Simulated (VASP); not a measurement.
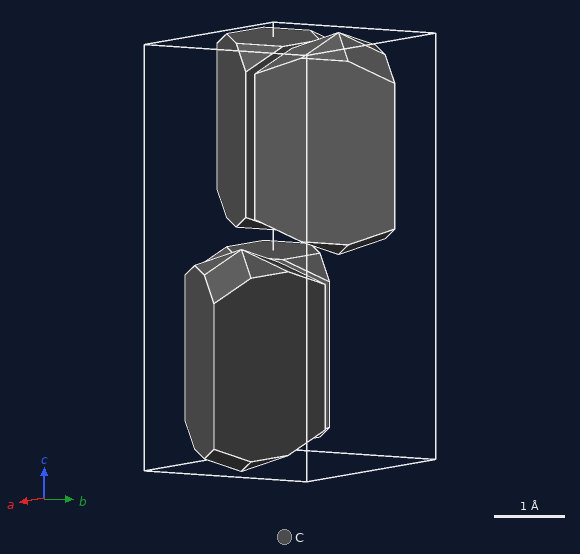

Computed Voronoi cells of the atoms in the unit cell of C (space group P6_3/mmc (No. 194), a = 2.457 Å, b = 2.457 Å, c = 6.229 Å, α = 90.00°, β = 90.00°, γ = 120.00°), coloured by the element inside, shrunk a little to part them. Source: coordinates from a relaxation with VASP 6.6.1, VASP Kohn-Sham DFT of a periodic cell, PBE with D3(BJ), VASP PAW PBE potentials, recommended.

```tsv
site	Wyckoff	x	y	z
C1	2b	0.0000	0.0000	0.7500
C2	2d	0.3333	0.6667	0.7500
```

> What share of the volume falls to each element, and how large are the cells?

C: 8.1 Å³ per atom, 100 % of the volume. The partition uses no radii, so it reflects positions alone and not ionic sizes.

Time and hardware: the PBE+D3(BJ) cell relaxation behind this (4 atoms in its input) took 13 s of wall time on 4 MPI ranks of Intel Xeon 6975P-C (Granite Rapids). The host was shared with other jobs, which can slow a run.

A second look at the settings:

A setting needs another look in the VASP run above. ENCUT = 350 eV lies below the default cutoff (ENMAX) of the C potential. An incomplete basis shows most in the stress, where it acts as a false pressure (Pulay stress), and so also in a relaxed cell. The usual choice for stresses is about 1.3 times the largest ENMAX.

So the calculation was run again with this line in the INCAR, and nothing else changed:

```
ENCUT = 520
```

|  | first run | second run |
| --- | --- | --- |
| relaxed volume per atom (Å³) | 8.14 | 8.85 |
| relaxed length of the first cell vector (Å) | 2.457 | 2.466 |
| relaxed length of the third cell vector (Å) | 6.229 | 6.722 |

With the change the relaxed volume per atom grows by 0.71 Å³ (8.7 %). As far as this setting goes, the second run's values are the better ones. The other settings and the input cell are as before, and weren't tested.

Both runs used VASP 6.6.1, the later one in a build with local bug fixes that don't change this comparison. The second took 82 s on one core of an Intel Xeon 6975P-C, on a shared host.

The run that the structure is taken from was started with:

```sh
cat potpaw_PBE.64/C/POTCAR > POTCAR
mpirun -np 4 vasp_std > vasp.out
```
